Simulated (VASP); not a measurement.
Workfunction calculation, with input and output: Al (part 2 of 2)

Al (slab, 9 atoms in the cell); Kohn-Sham DFT of a periodic cell, PBE, VASP PAW PBE potentials, recommended, no spin polarisation (VASP 6.6.1); cutoff 520 eV, 16×16×1 k-mesh, Gaussian smearing of 0.1 eV. 

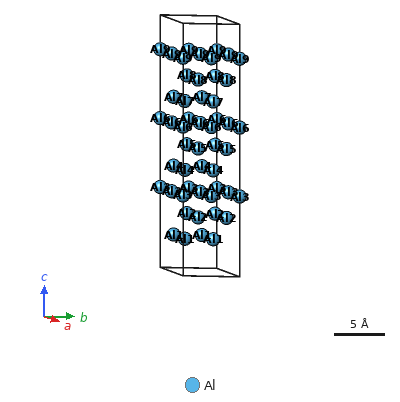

The input geometry (spheres-only view of the 2 × 2 repeat of the cell, with the vacuum cut short, seen slightly off an axis; atoms are numbered from 1 in the order of the input).

## Parts of OUTCAR, continued
```
 Free energy of the ion-electron system (eV)
  ---------------------------------------------------
  ext. energy  EPLUGINS =         0.00000000
  ---------------------------------------------------
  free energy    TOTEN  =       -33.02685304 eV

  energy without entropy =      -33.01445148  energy(sigma->0) =      -33.02065226

 E-fermi :   3.7148     XC(G=0):  -7.1112

 val. band max:        3.6882863706   @ k =   0.2500   0.1250   0.0000
 cond. band min:       3.7661576365   @ k =   0.2500   0.0625   0.0000
 fundamental gap:      0.0778712659
 Fermi energy:         3.7148175747

 k-point     1 :       0.0000    0.0000    0.0000
  band No.  band energies     occupation
      1      -7.3267      2.00000
      2      -7.0883      2.00000
      3      -6.7057      2.00000
      4      -6.1783      2.00000
      5      -5.5042      2.00000
      6      -4.6916      2.00000
      7      -3.7436      2.00000
      8      -2.6666      2.00000
      9      -1.4385      2.00000
     10      -0.2635      2.00000
     11       1.1855      2.00000
     12       2.6638      2.00000
     13       4.1744      0.00000
     14       5.6348      0.00000
     15       6.8003      0.00000
     16       7.7009      0.00000
     17       7.9094      0.00000
     18       9.4443      0.00000

 k-point     2 :       0.0625    0.0000    0.0000
  band No.  band energies     occupation
      1      -7.2326      2.00000
      2      -6.9943      2.00000
      3      -6.6120      2.00000
      4      -6.0848      2.00000
      5      -5.4111      2.00000
      6      -4.5990      2.00000
      7      -3.6515      2.00000
      8      -2.5749      2.00000
      9      -1.3466      2.00000
     10      -0.1754      2.00000
     11       1.2738      2.00000
     12       2.7511      2.00000
     13       4.2603      0.00000
     14       5.7196      0.00000
     15       6.8879      0.00000
     16       7.7892      0.00000
     17       7.9980      0.00000
     18       9.5275      0.00000

 k-point     3 :       0.1250    0.0000    0.0000
  band No.  band energies     occupation
      1      -6.9506      2.00000
      2      -6.7127      2.00000
      3      -6.3310      2.00000
      4      -5.8048      2.00000
      5      -5.1323      2.00000
      6      -4.3214      2.00000
      7      -3.3754      2.00000
      8      -2.3003      2.00000
      9      -1.0717      2.00000
     10       0.0885      2.00000
     11       1.5379      2.00000
     12       3.0113      2.00000
     13       4.5150      0.00000
     14       5.9684      0.00000
     15       7.1435      0.00000
     16       8.0456      0.00000
     17       8.2561      0.00000
     18       9.6899      0.00000

 k-point     4 :       0.1875    0.0000    0.0000
  band No.  band energies     occupation
      1      -6.4818      2.00000
      2      -6.2446      2.00000
      3      -5.8640      2.00000
      4      -5.3393      2.00000
      5      -4.6687      2.00000
      6      -3.8602      2.00000
      7      -2.9168      2.00000
      8      -1.8446      2.00000
      9      -0.6163      2.00000
     10       0.5274      2.00000
     11       1.9742      2.00000
     12       3.4370      1.99991
     13       4.9210      0.00000
     14       6.3332      0.00000
     15       7.4427      0.00000
     16       8.0833      0.00000
     17       8.1358      0.00000
     18       8.4768      0.00000

 k-point     5 :       0.2500    0.0000    0.0000
  band No.  band energies     occupation
      1      -5.8281      2.00000
      2      -5.5918      2.00000
      3      -5.2129      2.00000
      4      -4.6904      2.00000
      5      -4.0225      2.00000
      6      -3.2174      2.00000
      7      -2.2781      2.00000
      8      -1.2106      2.00000
      9       0.0143      2.00000
     10       1.1381      2.00000
     11       2.5696      2.00000
     12       3.9842      0.00014
     13       5.2256      0.00000
     14       5.8254      0.00000
     15       6.1909      0.00000
     16       6.3410      0.00000
     17       6.8310      0.00000
     18       7.1640      0.00000

 [... the levels of 18 k-points are left out ...]

 k-point    24 :       0.4375    0.1875    0.0000
  band No.  band energies     occupation
      1      -3.8848      2.00000
      2      -3.6515      2.00000
      3      -3.2776      2.00000
      4      -2.7622      2.00000
      5      -2.1040      2.00000
      6      -1.3115      2.00000
      7      -0.3896      2.00000
      8       0.6502      2.00000
      9       1.8124      2.00000
     10       2.8377      2.00000
     11       3.2339      2.00000
     12       3.5021      1.99737
     13       3.9125      0.00517
     14       4.3537      0.00000
     15       4.4771      0.00000
     16       4.6821      0.00000
     17       5.0107      0.00000
     18       5.0710      0.00000

 [... further k-points ...]

------------------------ aborting loop because EDIFF is reached ----------------------------------------

  FORCE on cell =-STRESS in cart. coord.  units (eV):
  Direction    XX          YY          ZZ          XY          YZ          ZX
  --------------------------------------------------------------------------------------
  -------------------------------------------------------------------------------------
  Total       -1.6040821     -1.6040821      0.1029341      0.0000000      0.0000000     -0.0000000
  in kB      -11.0917681    -11.0917681      0.7117601      0.0000000      0.0000000     -0.0000000
  external PRESSURE =      -7.1572587 kB  Pullay stress =       0.0000000 kB

 VOLUME and BASIS-vectors are now :
 -----------------------------------------------------------------------------
  energy-cutoff  :      520.00
  volume of cell :      231.71
      direct lattice vectors                 reciprocal lattice vectors
     2.860954037  0.000000000  0.000000000     0.349533752 -0.201803406  0.000000000
     1.430477018  2.477658875  0.000000000     0.000000000  0.403606812  0.000000000
     0.000000000  0.000000000 32.687673513     0.000000000  0.000000000  0.030592572

 POSITION                                       TOTAL-FORCE (eV/Angst)
 -----------------------------------------------------------------------------------
      1.43048      0.82589      7.00000        -0.000000      0.000000     -0.041642
      2.86095      1.65177      9.33596        -0.000000      0.000000      0.072384
      0.00000      0.00000     11.67192         0.000000     -0.000000     -0.039417
      1.43048      0.82589     14.00788        -0.000000     -0.000000      0.004189
      2.86095      1.65177     16.34384         0.000000     -0.000000      0.000000
      0.00000      0.00000     18.67980         0.000000      0.000000     -0.004189
      1.43048      0.82589     21.01576        -0.000000      0.000000      0.039417
      2.86095      1.65177     23.35171         0.000000      0.000000     -0.072384
      0.00000      0.00000     25.68767         0.000000     -0.000000      0.041642
 -----------------------------------------------------------------------------------
    total drift:                               -0.000000     -0.000000      0.000000

  FREE ENERGIE OF THE ION-ELECTRON SYSTEM (eV)
  ---------------------------------------------------
  free  energy   TOTEN  =       -33.0268530381 eV

  energy  without entropy=      -33.0144514824  energy(sigma->0) =      -33.02065226
```

## CONTCAR
```
Al
   1.00000000000000
     2.8609540366999999    0.0000000000000000    0.0000000000000000
     1.4304770183000000    2.4776588747999999    0.0000000000000000
     0.0000000000000000    0.0000000000000000   32.6876735131000018
  Al
     9
Direct
     0.3333333332999970    0.3333333332999970    0.2141480028000018
     0.6666666667000030    0.6666666667000030    0.2856110020999978
     0.0000000000000000    0.0000000000000000    0.3570740014000009
     0.3333333332999970    0.3333333332999970    0.4285370006999969
     0.6666666667000030    0.6666666667000030    0.5000000000000000
     0.0000000000000000    0.0000000000000000    0.5714629993000031
     0.3333333332999970    0.3333333332999970    0.6429259985999991
     0.6666666667000030    0.6666666667000030    0.7143889979000022
     0.0000000000000000    0.0000000000000000    0.7858519971999982

  0.00000000E+00  0.00000000E+00  0.00000000E+00
  0.00000000E+00  0.00000000E+00  0.00000000E+00
  0.00000000E+00  0.00000000E+00  0.00000000E+00
  0.00000000E+00  0.00000000E+00  0.00000000E+00
  0.00000000E+00  0.00000000E+00  0.00000000E+00
  0.00000000E+00  0.00000000E+00  0.00000000E+00
  0.00000000E+00  0.00000000E+00  0.00000000E+00
  0.00000000E+00  0.00000000E+00  0.00000000E+00
  0.00000000E+00  0.00000000E+00  0.00000000E+00
```

This output came from the following input.

## INCAR
```
SYSTEM = Al
PREC     = Accurate       ! precision mode
ENCUT    = 520            ! plane-wave cutoff, eV
EDIFF    = 1E-6           ! SCF threshold, eV
ISMEAR   = 0              ! smearing method
SIGMA    = 0.1            ! smearing width, eV
LREAL    = .False.        ! projectors in reciprocal space
LASPH    = .True.         ! aspherical terms in the spheres
NELM     = 80             ! most SCF steps
ALGO     = Normal         ! electronic algorithm
ISIF     = 2              ! what is computed and relaxed
LWAVE    = .False.        ! write WAVECAR
LCHARG   = .True.         ! write CHGCAR
GGA      = PE             ! functional
LELF     = .True.         ! ELF
LVHAR    = .True.       
LVACPOTAV= .True.
```

## KPOINTS
```
Automatic mesh
0
Gamma
  16 16 1
  0 0 0
```

## POSCAR
```
Al
1.0
    2.8609540367      0.0000000000      0.0000000000
    1.4304770183      2.4776588748      0.0000000000
    0.0000000000      0.0000000000     32.6876735131
Al
9
Direct
    0.3333333333      0.3333333333      0.2141480028
    0.6666666667      0.6666666667      0.2856110021
    0.0000000000      0.0000000000      0.3570740014
    0.3333333333      0.3333333333      0.4285370007
    0.6666666667      0.6666666667      0.5000000000
    0.0000000000      0.0000000000      0.5714629993
    0.3333333333      0.3333333333      0.6429259986
    0.6666666667      0.6666666667      0.7143889979
    0.0000000000      0.0000000000      0.7858519972
```

Run as:
```bash
cat potpaw_PBE.64/Al/POTCAR > POTCAR
mpirun -np 1 vasp_std > vasp.out
```

## Key numbers

```json
{"quantity": "outcome", "value": "converged"}
{"quantity": "electrons treated", "value": "27"}
{"quantity": "free energy", "value": "−33.0269 eV"}
{"quantity": "Fermi energy of the self-consistent step", "value": "3.715 eV"}
{"quantity": "gap on the k-point mesh", "value": "none (metallic)"}
{"quantity": "largest force (length of the vector)", "value": "0.072 eV/Å"}
{"quantity": "hardware", "value": "1 thread of Intel Xeon (Granite Rapids), 128 GiB of memory available, shared host"}
{"quantity": "wall time", "value": "2.4 min"}
{"quantity": "peak memory", "value": "0.4 GiB"}
```

Follow-up:

There is a warning in the output of the VASP run above:

```
Your highest band is occupied at some k-points! Unless you are
performing a calculation for an insulator or semiconductor, without
unoccupied bands, you have included TOO FEW BANDS!! Please increase
the parameter NBANDS in file INCAR to ensure that the highest band
is unoccupied at all k-points. It is always recommended to include
a few unoccupied bands to accelerate the convergence of
molecular-dynamics runs (even for insulators or semiconductors),
since the presence of unoccupied bands improves wavefunction
prediction and helps to suppress 'band-crossings'.
```

With 18 bands the highest one wasn't always empty. A run without an empty band can't tell whether further states should be occupied, and if they should, its results are off.

The run was repeated with this line in the INCAR, and nothing else changed:

```
NBANDS = 26
```

The warning no longer appears.

|  | first run | second run |
| --- | --- | --- |
| energy per atom, σ → 0 (eV) | -3.6690 | -3.6690 |
| pressure (GPa) | -0.72 | -0.72 |
| largest force on an atom (eV/Å) | 0.072 | 0.072 |

Here the values hardly move, which could only be known by checking.

Both runs used VASP 6.6.1, the later one in a build with local bug fixes. The second took 222 s on one core of an Intel Xeon 6975P-C, on a shared host.
